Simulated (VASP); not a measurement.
**Geometry relaxation of ZnCd3Se3S (part 4 of 5)**

Continued. System: ZnCd3Se3S (8 atoms in the cell). Method: Kohn-Sham DFT of a periodic cell, PBE, VASP PAW PBE potentials, recommended, no spin polarisation (VASP 6.6.1); cutoff 520 eV, 6×6×2 k-mesh, Gaussian smearing of 0.15 eV. The structure was built on a prototype by a generator; it need not be a known phase.

Geometry of the input (Å; fractional positions):
```
4.0656  0.0179  -0.0008
-2.0173  3.5629  0.0876
-0.0028  0.3328  14.0290
Zn 0.9706  0.0018  0.9865
Cd 0.7343  0.3222  0.4972
Cd 0.3276  0.6832  0.7691
Cd 0.3311  0.6736  0.2392
Se 0.5966  0.3001  0.6962
Se 0.9939  0.9736  0.1869
Se 0.3660  0.6994  0.4302
S  0.3191  0.6451  0.9490
```

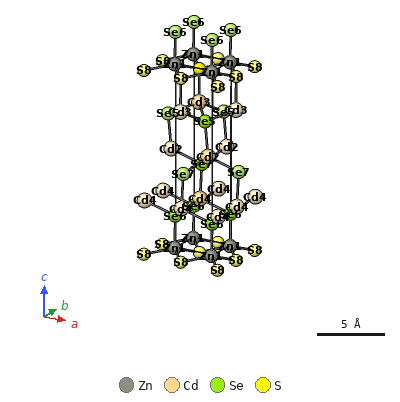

*The geometry at step 11, counting from 0 (ball-and-stick view of the cell of the calculation, seen slightly off an axis; neighbours outside the cell are drawn fainter; atoms are numbered from 1 in the order of the input).*

Parts of OUTCAR, continued
```
 k-point     3 :       0.3333   -0.0000   -0.0000
  band No.  band energies     occupation
      1     -11.3464      2.00000
      2     -11.2306      2.00000
      3     -11.1763      2.00000
      4     -11.0299      2.00000
      5      -6.8790      2.00000
      6      -6.8693      2.00000
      7      -6.8315      2.00000
      8      -6.8164      2.00000
      9      -6.7778      2.00000
     10      -6.7677      2.00000
     11      -6.7091      2.00000
     12      -6.6777      2.00000
     13      -6.6398      2.00000
     14      -6.6093      2.00000
     15      -6.6011      2.00000
     16      -6.5917      2.00000
     17      -6.5695      2.00000
     18      -6.4999      2.00000
     19      -6.3261      2.00000
     20      -5.4378      2.00000
     21      -5.4136      2.00000
     22      -5.3271      2.00000
     23      -5.2712      2.00000
     24      -5.2427      2.00000
     25      -3.3062      2.00000
     26      -2.8896      2.00000
     27      -2.6763      2.00000
     28      -2.0886      2.00000
     29      -1.7307      2.00000
     30      -1.0281      2.00000
     31      -0.8365      2.00000
     32      -0.5948      2.00000
     33      -0.2581      2.00000
     34      -0.0517      2.00000
     35       0.0331      2.00000
     36       0.3822      2.00000
     37       3.3986      0.00000
     38       3.8216      0.00000
     39       4.2798      0.00000
     40       4.6963      0.00000
     41       5.3159      0.00000
     42       5.7094      0.00000
     43       6.4222      0.00000

 k-point     4 :       0.5000   -0.0000    0.0000
  band No.  band energies     occupation
      1     -11.2274      2.00000
      2     -11.1590      2.00000
      3     -11.1165      2.00000
      4     -10.9960      2.00000
      5      -6.8670      2.00000
      6      -6.8548      2.00000
      7      -6.8137      2.00000
      8      -6.7965      2.00000
      9      -6.7644      2.00000
     10      -6.7498      2.00000
     11      -6.6869      2.00000
     12      -6.6638      2.00000
     13      -6.6093      2.00000
     14      -6.5882      2.00000
     15      -6.5740      2.00000
     16      -6.5518      2.00000
     17      -6.4615      2.00000
     18      -6.3232      2.00000
     19      -6.2640      2.00000
     20      -5.4064      2.00000
     21      -5.3913      2.00000
     22      -5.3162      2.00000
     23      -5.2612      2.00000
     24      -5.1747      2.00000
     25      -3.6656      2.00000
     26      -3.2870      2.00000
     27      -2.9291      2.00000
     28      -2.8613      2.00000
     29      -1.5704      2.00000
     30      -1.2249      2.00000
     31      -1.1876      2.00000
     32      -0.5638      2.00000
     33      -0.4658      2.00000
     34      -0.2555      2.00000
     35      -0.1698      2.00000
     36       0.2092      2.00000
     37       3.3583      0.00000
     38       3.5375      0.00000
     39       4.1221      0.00000
     40       4.7150      0.00000
     41       5.2279      0.00000
     42       5.5721      0.00000
     43       6.4471      0.00000

 k-point     5 :       0.0000    0.1667   -0.0000
  band No.  band energies     occupation
      1     -11.5507      2.00000
      2     -11.3715      2.00000
      3     -11.3046      2.00000
      4     -11.1121      2.00000
      5      -6.9150      2.00000
      6      -6.9099      2.00000
      7      -6.8866      2.00000
      8      -6.8724      2.00000
      9      -6.8656      2.00000
     10      -6.8453      2.00000
     11      -6.8259      2.00000
     12      -6.7603      2.00000
     13      -6.6489      2.00000
     14      -6.6284      2.00000
     15      -6.6280      2.00000
     16      -6.6126      2.00000
     17      -6.5992      2.00000
     18      -6.5864      2.00000
     19      -6.4555      2.00000
     20      -5.4815      2.00000
     21      -5.4685      2.00000
     22      -5.3552      2.00000
     23      -5.2842      2.00000
     24      -5.2789      2.00000
     25      -3.4217      2.00000
     26      -2.1694      2.00000
     27      -1.9880      2.00000
     28      -1.0821      2.00000
     29      -0.6012      2.00000
     30      -0.5461      2.00000
     31      -0.3220      2.00000
     32      -0.0890      2.00000
     33       0.2104      2.00000
     34       0.3987      2.00000
     35       0.4796      2.00000
     36       0.7498      1.99998
     37       2.6567      0.00000
     38       3.6041      0.00000
     39       4.1897      0.00000
     40       4.4411      0.00000
     41       5.8207      0.00000
     42       6.0813      0.00000
     43       6.2760      0.00000

 [... the levels of 18 k-points are left out ...]

 k-point    24 :       0.5000   -0.0000    0.5000
  band No.  band energies     occupation
      1     -11.2239      2.00000
      2     -11.1684      2.00000
      3     -11.1099      2.00000
      4     -10.9967      2.00000
      5      -6.8699      2.00000
      6      -6.8547      2.00000
      7      -6.8091      2.00000
      8      -6.7967      2.00000
      9      -6.7623      2.00000
     10      -6.7496      2.00000
     11      -6.6835      2.00000
     12      -6.6732      2.00000
     13      -6.6063      2.00000
     14      -6.5882      2.00000
     15      -6.5739      2.00000
     16      -6.5518      2.00000
     17      -6.4630      2.00000
     18      -6.3212      2.00000
     19      -6.2659      2.00000
     20      -5.4069      2.00000
     21      -5.3914      2.00000
     22      -5.3159      2.00000
     23      -5.2612      2.00000
     24      -5.1749      2.00000
     25      -3.6408      2.00000
     26      -3.1922      2.00000
     27      -3.0640      2.00000
     28      -2.9318      2.00000
     29      -1.2818      2.00000
     30      -1.2149      2.00000
     31      -1.2113      2.00000
     32      -0.5779      2.00000
     33      -0.5301      2.00000
     34      -0.4567      2.00000
     35      -0.0570      2.00000
     36       0.1083      2.00000
     37       3.6406      0.00000
     38       3.7887      0.00000
     39       4.0303      0.00000
     40       4.5081      0.00000
     41       5.0162      0.00000
     42       5.2196      0.00000
     43       6.7012      0.00000

 [... further k-points ...]

------------------------ aborting loop because EDIFF is reached ----------------------------------------

  FORCE on cell =-STRESS in cart. coord.  units (eV):
  Direction    XX          YY          ZZ          XY          YZ          ZX
  --------------------------------------------------------------------------------------
  -------------------------------------------------------------------------------------
  Total        0.0967957      0.0762820      0.0105354     -0.0026602     -0.0059562     -0.0420319
  in kB        0.7087322      0.5585317      0.0771397     -0.0194780     -0.0436110     -0.3077551
  external PRESSURE =       0.4481345 kB  Pullay stress =       0.0000000 kB

 VOLUME and BASIS-vectors are now :
 -----------------------------------------------------------------------------
  energy-cutoff  :      520.00
  volume of cell :      218.82
      direct lattice vectors                 reciprocal lattice vectors
     4.237527306  0.000121053  0.001380301     0.235982837  0.136117853 -0.000140345
    -2.119735555  3.674911247 -0.001299242    -0.000007716  0.272110902 -0.000174877
     0.003147806  0.009030460 14.051350833    -0.000023182  0.000011789  0.071167532

 POSITION                                       TOTAL-FORCE (eV/Angst)
 -----------------------------------------------------------------------------------
      2.08566      3.65807     13.96870         0.007099      0.006745     -0.000728
      2.15234      1.21640      7.08851        -0.016442     -0.000583      0.012417
     -0.01263      2.43144     10.77607        -0.007749      0.006723      0.007125
     -0.00363      2.44842      3.40303         0.002409     -0.004549      0.004827
      2.10661      1.20732      9.75778         0.011640      0.000620     -0.001409
      2.11532      3.67445      2.39698        -0.005586     -0.006323     -0.011160
      0.02773      2.44301      6.07059        -0.002791     -0.001652     -0.006907
     -0.02932      2.43748     13.34173         0.011421     -0.000980     -0.004165
 -----------------------------------------------------------------------------------
    total drift:                               -0.005549      0.014167      0.044801

  FREE ENERGIE OF THE ION-ELECTRON SYSTEM (eV)
  ---------------------------------------------------
  free  energy   TOTEN  =       -22.8688968734 eV

  energy  without entropy=      -22.8686233798  energy(sigma->0) =      -22.86876013

 reached required accuracy - stopping structural energy minimisation
```

CONTCAR
```
ZnCd3Se3S
   1.00000000000000
     4.2375273058936935    0.0001210528717282    0.0013803012602768
    -2.1197355548876025    3.6749112474152423   -0.0012992418297880
     0.0031478063840826    0.0090304600397668   14.0513508334416635
  Zn              Cd              Se              S
     1     3     3     1
Direct
     0.9881474914979276    0.9929425980186992    0.9941126828668131
     0.6724944246597030    0.3297389695313093    0.5044363761575256
     0.3264691135305073    0.6597368182984291    0.7669354335413867
     0.3319380522756579    0.6656454764531260    0.2422145317163695
     0.6600919411804886    0.3268030025361329    0.6944023439489584
     0.9990018663794873    0.9994216930050589    0.1705816317313827
     0.3382298676494618    0.6637078175330171    0.4320571141750972
     0.3229918028267638    0.6609309846242281    0.9495273758624633

  0.00000000E+00  0.00000000E+00  0.00000000E+00
  0.00000000E+00  0.00000000E+00  0.00000000E+00
  0.00000000E+00  0.00000000E+00  0.00000000E+00
  0.00000000E+00  0.00000000E+00  0.00000000E+00
  0.00000000E+00  0.00000000E+00  0.00000000E+00
  0.00000000E+00  0.00000000E+00  0.00000000E+00
  0.00000000E+00  0.00000000E+00  0.00000000E+00
  0.00000000E+00  0.00000000E+00  0.00000000E+00
```

Trajectory as extended XYZ (Å, eV, eV/Å), 23 of the 37 frames kept, from step=0 to step=36
```
8
Lattice="4.0656 0.0179 -0.0008 -2.0173 3.5629 0.0876 -0.0028 0.3328 14.0290" Properties=species:S:1:pos:R:3:forces:R:3 step=0 energy=-21.55124
Zn    3.9397    0.3520   13.8392    0.3552  -0.3808   0.8482
Cd    2.3341    1.3265    7.0031   -1.2792   0.2949   1.1751
Cd   -0.0483    2.6960   10.8496   -0.4954  -1.5514   0.2172
Cd   -0.0134    2.4856    3.4138    1.0051  -1.5147   1.1064
Se    1.8184    1.3115    9.7922    0.6530   1.6172  -1.0639
Se    2.0764    3.5488    2.7064   -1.0894   1.5890  -2.1303
Se    0.0759    2.6415    6.0967    1.1668  -0.3940  -0.5105
S    -0.0065    2.6198   13.3693   -0.3159   0.3398   0.3578
8
Lattice="4.2698 0.0087 -0.0139 -2.1278 3.7555 0.0446 -0.0480 0.1523 14.1878" Properties=species:S:1:pos:R:3:forces:R:3 step=2 energy=-22.54770
Zn    1.9791    3.9054   14.0592    0.1718  -0.0983   0.7220
Cd    2.3760    1.3030    7.1020   -0.4565   0.4022   0.2248
Cd   -0.1107    2.6251   10.9473   -0.3646  -0.1392  -0.4559
Cd    0.0081    2.5090    3.4603   -0.1042  -0.1953   0.0267
Se    1.9010    1.3020    9.8414    0.5268   0.1608   0.0025
Se    2.1211    3.7573    2.6016    0.0736   0.2316  -0.9765
Se    0.0995    2.6801    6.1114    0.3020  -0.4697   0.3211
S    -0.0679    2.5829   13.5011   -0.1489   0.1080   0.1353
8
Lattice="4.2465 0.0014 -0.0293 -2.1228 3.7387 0.0383 -0.0995 0.1009 13.9992" Properties=species:S:1:pos:R:3:forces:R:3 step=3 energy=-22.73264
Zn    1.9194    3.8246   13.8874    0.1288  -0.0699   0.5214
Cd    2.3093    1.2859    7.0090   -0.3268   0.2775   0.1489
Cd   -0.1728    2.5599   10.7733   -0.2668  -0.0839  -0.3158
Cd   -0.0098    2.4685    3.4108   -0.0745  -0.0078  -0.0993
Se    1.8791    1.2699    9.6954    0.3814   0.0951   0.0339
Se    2.0930    3.7407    2.4939    0.0622   0.0228  -0.6901
Se    0.0903    2.6206    6.0331    0.2251  -0.3327   0.3202
S    -0.1290    2.5270   13.3205   -0.1293   0.0990   0.0807
8
Lattice="4.2232 -0.0060 -0.0446 -2.1178 3.7221 0.0321 -0.1508 0.0497 13.8114" Properties=species:S:1:pos:R:3:forces:R:3 step=5 energy=-22.80748
Zn    1.8599    3.7440   13.7156    0.1092  -0.0424   0.1187
Cd    2.2429    1.2687    6.9163   -0.1762   0.1513   0.0474
Cd   -0.2343    2.4953   10.6007   -0.0767   0.0075  -0.1564
Cd   -0.0277    2.4283    3.3615   -0.0628   0.1786  -0.2433
Se    1.8570    1.2378    9.5498    0.1538  -0.0205   0.0921
Se    2.0652    3.7244    2.3874    0.0803  -0.1874  -0.1836
Se    0.0809    2.5615    5.9548    0.0846  -0.1714   0.3030
S    -0.1899    2.4713   13.1405   -0.1122   0.0843   0.0221
8
Lattice="4.2202 -0.0075 -0.0444 -2.1176 3.7207 0.0342 -0.1485 0.0573 13.9845" Properties=species:S:1:pos:R:3:forces:R:3 step=7 energy=-22.83911
Zn    1.8688    3.7447   13.9069    0.0736  -0.0361  -0.0393
Cd    2.2242    1.2857    7.0109   -0.0783  -0.0102   0.1059
Cd   -0.2430    2.4972   10.7196    0.0527   0.0266   0.0728
Cd   -0.0322    2.4363    3.3907   -0.0081   0.1057   0.0077
Se    1.8734    1.2439    9.6753    0.0279  -0.0375  -0.0010
Se    2.0678    3.7152    2.3942    0.0312  -0.0894   0.0229
Se    0.0910    2.5465    6.0537   -0.0251  -0.0239  -0.0332
S    -0.1976    2.4842   13.3099   -0.0740   0.0647  -0.1358
8
Lattice="4.2235 -0.0072 -0.0345 -2.1191 3.7089 0.0283 -0.1155 0.0538 13.9962" Properties=species:S:1:pos:R:3:forces:R:3 step=8 energy=-22.84599
Zn    1.9084    3.7272   13.9217    0.0537  -0.0243  -0.0380
Cd    2.2366    1.2808    7.0285   -0.0653  -0.0034   0.0735
Cd   -0.2155    2.4880   10.7304    0.0370  -0.0068   0.0461
Cd   -0.0249    2.4345    3.3921   -0.0099   0.0704   0.0429
Se    1.9009    1.2358    9.6882    0.0457  -0.0041   0.0178
Se    2.0775    3.6973    2.3993    0.0330  -0.0560  -0.0171
Se    0.1050    2.5342    6.0586   -0.0343  -0.0218  -0.0442
S    -0.1712    2.4775   13.3129   -0.0598   0.0459  -0.0810
8
Lattice="4.2411 -0.0081 -0.0062 -2.1286 3.6847 0.0046 -0.0217 0.0173 14.0445" Properties=species:S:1:pos:R:3:forces:R:3 step=10 energy=-22.85551
Zn    2.0254    3.6590   13.9690   -0.0018   0.0076  -0.0236
Cd    2.2717    1.2563    7.0851   -0.0451   0.0119  -0.0273
Cd   -0.1383    2.4417   10.7675    0.0138  -0.0305  -0.0146
Cd   -0.0067    2.4282    3.4039   -0.0029  -0.0061   0.0105
Se    1.9874    1.2025    9.7372    0.0596   0.0389   0.0423
Se    2.1110    3.6520    2.4032    0.0036   0.0326  -0.0291
Se    0.1407    2.4902    6.0682   -0.0484  -0.0430   0.0115
S    -0.0981    2.4396   13.3332    0.0212  -0.0114   0.0304
8
Lattice="4.2441 -0.0084 -0.0040 -2.1304 3.6847 0.0014 -0.0146 0.0091 14.0513" Properties=species:S:1:pos:R:3:forces:R:3 step=11 energy=-22.85571
Zn    2.0353    3.6500   13.9736   -0.0093   0.0111  -0.0149
Cd    2.2744    1.2523    7.0908   -0.0380   0.0105  -0.0403
Cd   -0.1325    2.4341   10.7716    0.0162  -0.0176  -0.0152
Cd   -0.0057    2.4275    3.4064    0.0017  -0.0156  -0.0148
Se    1.9957    1.1979    9.7435    0.0585   0.0303   0.0349
Se    2.1148    3.6496    2.4014   -0.0120   0.0367  -0.0167
Se    0.1427    2.4850    6.0680   -0.0464  -0.0375   0.0355
S    -0.0929    2.4330   13.3372    0.0294  -0.0179   0.0315
8
Lattice="4.2381 -0.0099 -0.0029 -2.1287 3.6784 -0.0040 -0.0111 -0.0094 14.0492" Properties=species:S:1:pos:R:3:forces:R:3 step=13 energy=-22.85712
Zn    2.0360    3.6239   13.9646   -0.0127   0.0132  -0.0184
Cd    2.2655    1.2412    7.0879   -0.0409  -0.0127  -0.0030
Cd   -0.1283    2.4118   10.7660    0.0465   0.0288   0.0241
Cd   -0.0065    2.4190    3.4048   -0.0021   0.0111  -0.0259
Se    2.0027    1.1864    9.7458    0.0219  -0.0278  -0.0140
Se    2.1120    3.6408    2.3924   -0.0101   0.0158  -0.0019
Se    0.1375    2.4666    6.0644   -0.0336  -0.0158   0.0303
S    -0.0897    2.4109   13.3333    0.0311  -0.0126   0.0087
8
Lattice="4.2403 -0.0079 -0.0037 -2.1281 3.6773 -0.0030 -0.0136 -0.0073 14.0611" Properties=species:S:1:pos:R:3:forces:R:3 step=15 energy=-22.85883
Zn    2.0355    3.6291   13.9717    0.0008   0.0092   0.0049
Cd    2.2547    1.2424    7.0927   -0.0200  -0.0309   0.0169
Cd   -0.1203    2.4153   10.7787    0.0359   0.0016   0.0073
Cd   -0.0068    2.4217    3.4055    0.0107   0.0219   0.0033
Se    2.0118    1.1877    9.7553    0.0149  -0.0102  -0.0125
Se    2.1136    3.6461    2.3912   -0.0103  -0.0059   0.0140
Se    0.1284    2.4611    6.0750   -0.0474   0.0180  -0.0271
S    -0.0858    2.4110   13.3472    0.0154  -0.0037  -0.0069
8
Lattice="4.2424 -0.0062 -0.0044 -2.1276 3.6764 -0.0022 -0.0158 -0.0054 14.0719" Properties=species:S:1:pos:R:3:forces:R:3 step=16 energy=-22.85925
Zn    2.0351    3.6337   13.9781    0.0095   0.0024   0.0230
Cd    2.2449    1.2434    7.0969   -0.0156  -0.0526   0.0320
Cd   -0.1131    2.4185   10.7901    0.0449  -0.0101  -0.0045
Cd   -0.0071    2.4241    3.4062    0.0194   0.0300   0.0287
Se    2.0200    1.1889    9.7638    0.0165   0.0114  -0.0036
Se    2.1150    3.6510    2.3900   -0.0195  -0.0265   0.0192
Se    0.1202    2.4561    6.0845   -0.0618   0.0401  -0.0683
S    -0.0822    2.4111   13.3598    0.0066   0.0052  -0.0265
8
Lattice="4.2430 -0.0049 -0.0041 -2.1268 3.6751 -0.0017 -0.0150 -0.0031 14.0512" Properties=species:S:1:pos:R:3:forces:R:3 step=18 energy=-22.86071
Zn    2.0370    3.6379   13.9554    0.0199  -0.0031   0.0340
Cd    2.2358    1.2418    7.0875    0.0048  -0.0560   0.0207
Cd   -0.1023    2.4209   10.7770    0.0295  -0.0241  -0.0274
Cd   -0.0060    2.4275    3.4008    0.0138   0.0285   0.0228
Se    2.0296    1.1905    9.7508    0.0089   0.0196   0.0155
Se    2.1149    3.6534    2.3852   -0.0049  -0.0206   0.0242
Se    0.1107    2.4532    6.0770   -0.0692   0.0422  -0.0695
S    -0.0760    2.4115   13.3412   -0.0028   0.0135  -0.0202
8
Lattice="4.2454 -0.0030 -0.0031 -2.1264 3.6751 -0.0017 -0.0117 -0.0012 14.0237" Properties=species:S:1:pos:R:3:forces:R:3 step=20 energy=-22.86284
Zn    2.0437    3.6449   13.9244    0.0307  -0.0184   0.0394
Cd    2.2190    1.2353    7.0759   -0.0073  -0.0377  -0.0091
Cd   -0.0788    2.4239   10.7591    0.0116  -0.0289  -0.0492
Cd   -0.0037    2.4358    3.3935   -0.0075   0.0082  -0.0001
Se    2.0503    1.1936    9.7356    0.0068   0.0323   0.0339
Se    2.1154    3.6593    2.3792    0.0138  -0.0092   0.0380
Se    0.0897    2.4495    6.0647   -0.0369   0.0286  -0.0441
S    -0.0628    2.4121   13.3165   -0.0114   0.0250  -0.0088
8
Lattice="4.2463 -0.0029 -0.0027 -2.1268 3.6762 -0.0021 -0.0103 -0.0019 14.0245" Properties=species:S:1:pos:R:3:forces:R:3 step=21 energy=-22.86342
Zn    2.0462    3.6457   13.9248    0.0330  -0.0197   0.0445
Cd    2.2166    1.2328    7.0768   -0.0135  -0.0223  -0.0155
Cd   -0.0737    2.4237   10.7592    0.0048  -0.0234  -0.0447
Cd   -0.0032    2.4379    3.3935   -0.0111  -0.0046  -0.0098
Se    2.0547    1.1941    9.7375    0.0147   0.0306   0.0285
Se    2.1158    3.6608    2.3795    0.0148  -0.0052   0.0347
Se    0.0851    2.4498    6.0637   -0.0287   0.0191  -0.0264
S    -0.0600    2.4121   13.3173   -0.0140   0.0255  -0.0112
8
Lattice="4.2520 -0.0026 -0.0001 -2.1293 3.6827 -0.0046 -0.0020 -0.0065 14.0292" Properties=species:S:1:pos:R:3:forces:R:3 step=23 energy=-22.86390
Zn    2.0611    3.6504   13.9275    0.0390  -0.0206   0.0656
Cd    2.2021    1.2179    7.0824   -0.0768   0.0271  -0.0380
Cd   -0.0430    2.4224   10.7601   -0.0257   0.0095  -0.0188
Cd   -0.0002    2.4510    3.3938   -0.0314  -0.0295  -0.0411
Se    2.0814    1.1969    9.7487    0.0396  -0.0148  -0.0116
Se    2.1182    3.6699    2.3815    0.0295   0.0289   0.0211
Se    0.0574    2.4512    6.0576    0.0444  -0.0339   0.0555
S    -0.0430    2.4120   13.3219   -0.0186   0.0332  -0.0327
```

(Continued in part 5 of 5.)

Cost: the PBE cell relaxation behind this (8 atoms in its input) took 18 min of wall time on 4 MPI ranks of AMD EPYC 7R13 (Zen 3). The command was `mpirun -np 4 vasp_std > vasp.out`. The host was shared, so the time is rough.

A closer look at the VASP input:

The output of the VASP run above holds a warning:

```
You have a (more or less) 'small supercell' and for smaller cells
it is recommended to use the reciprocal-space projection scheme!
The real-space optimization is not efficient for small cells and it
is also less accurate ...
Therefore, set LREAL=.FALSE. in the INCAR file.
```

LREAL = Auto evaluates the projectors on a real-space grid. That approximation is meant to save time in large cells, and LREAL = .FALSE. avoids its error.

The run was repeated with this line in the INCAR, and nothing else changed:

```
LREAL = .FALSE.
```

The warning no longer appears.

|  | first run | second run |
| --- | --- | --- |
| energy per atom, σ → 0 (eV) | -2.8586 | -2.8586 |
| relaxed volume per atom (Å³) | 27.35 | 27.40 |
| relaxed length of the second cell vector (Å) | 4.242 | 4.249 |

Here the values hardly move, which could only be known by checking. The table's cell vectors are those of the input file, which needn't be the axes named or drawn above.

Both runs used VASP 6.6.1, the later one in a build with local bug fixes. The second took 52 min on one core of an Intel Xeon Platinum 8375C, on a shared host.
